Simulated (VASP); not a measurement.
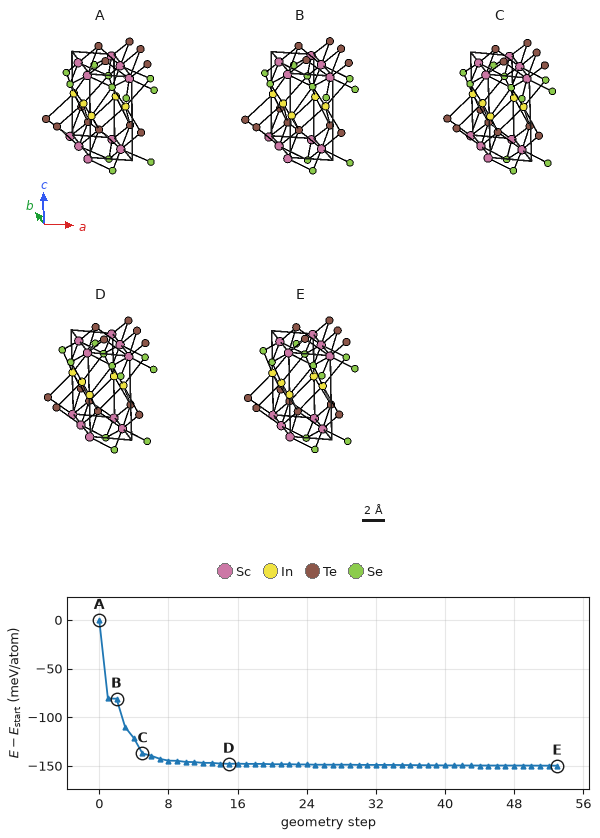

Frames of a relaxation of crystalline ScInTeSe (a generated structure, set up in P1), marked on the history of the run. The picture is a ball-and-stick view of the cell of the calculation, seen slightly off an axis.

The run lets cell and atoms move.

These are results of Kohn-Sham DFT of a periodic cell, PBE, VASP PAW PBE potentials, recommended (VASP 6.6.1), not measurements.

Input file:
```
PREC = Normal
ENCUT = 520
EDIFF = 1E-5
ISMEAR = 0
SIGMA = 0.15
LREAL = Auto
LASPH = T
NELM = 80
ALGO = Fast
ISIF = 3
LWAVE = F
LCHARG = F
GGA = PE
IBRION = 2
NSW = 110
EDIFFG = -0.03
ISYM = 0
KPAR = 4
```

Command:
```bash
cat potpaw_PBE.64/Sc_sv/POTCAR potpaw_PBE.64/In_d/POTCAR potpaw_PBE.64/Te/POTCAR potpaw_PBE.64/Se/POTCAR > POTCAR
mpirun -np 4 vasp_std > vasp.out
```

### Describe the path.

After 53 geometry steps the energy has fallen by 150 meV per atom. The largest force component goes from 2.9 to 0.025 eV/Å. The pressure goes from 1.79 to −0.04 GPa. The atom that moves furthest relative to the cell is a Se atom (0.32 Å roughly along [−3 1 0]). Largest moves by element: Se 0.32 Å, Sc 0.31 Å, Te 0.27 Å, In 0.23 Å. The volume changes by +0.8 %, with a 4.149 → 4.094 Å (−1.3 %), b 8.125 → 8.162 Å (+0.4 %), c 8.036 → 8.128 Å (+1.2 %), α 88.1° → 89.7°, β 90.0° → 90.6°, γ 120.4° → 119.9°. Near-neighbour distances that change, for instance: Sc–Se 2.276 → 2.709 Å, Sc–Se 3.105 → 2.724 Å, Sc–Te 3.310 → 2.999 Å, Sc–Te 3.281 → 2.983 Å. Among the angles between lasting bonds that change: Te–Sc–Se 155.2° → 169.2°, Te–Sc–Se 74.4° → 86.6°, Te–Sc–Se 159.4° → 171.5°. The space group stays P1 (No. 1). From step 0 to 2: a Se atom moves most (0.17 Å), volume +4.2 %, energy −80.9 meV per atom. From step 2 to 5: a Te atom moves most (0.18 Å), volume −4.9 %, energy −56.3 meV per atom. From step 5 to 15: a Sc atom moves most (0.15 Å), volume +1.2 %, energy −10.7 meV per atom. From step 15 to 53: an In atom moves most (0.14 Å), volume +0.4 %, energy −1.9 meV per atom.

Limits of the set-up: layers or molecules are held without a dispersion correction, so any spacing between them is unreliable.

Time and hardware: the PBE cell relaxation behind this (8 atoms in its input) took 50 min on 4 MPI ranks of Intel Xeon Platinum 8559C (Emerald Rapids). The host was shared, so the time is rough.

A closer look at the VASP input:

There is a warning in the output of the VASP run above:

```
You have a (more or less) 'small supercell' and for smaller cells
it is recommended to use the reciprocal-space projection scheme!
The real-space optimization is not efficient for small cells and it
is also less accurate ...
Therefore, set LREAL=.FALSE. in the INCAR file.
```

LREAL = Auto evaluates the projectors on a real-space grid. That approximation is meant to save time in large cells, and LREAL = .FALSE. avoids its error.

So the calculation was run again with this line in the INCAR, all else as before:

```
LREAL = .FALSE.
```

The warning no longer appears.

|  | first run | second run |
| --- | --- | --- |
| relaxed length of the first cell vector (Å) | 4.094 | 4.092 |
| relaxed length of the second cell vector (Å) | 8.162 | 8.167 |
| relaxed length of the third cell vector (Å) | 8.128 | 8.133 |

Here the values hardly move, which could only be known by checking.

Both runs used VASP 6.6.1, the later one in a build with local bug fixes. The second took 129 min on one core of an Intel Xeon 6975P-C, on a shared host.
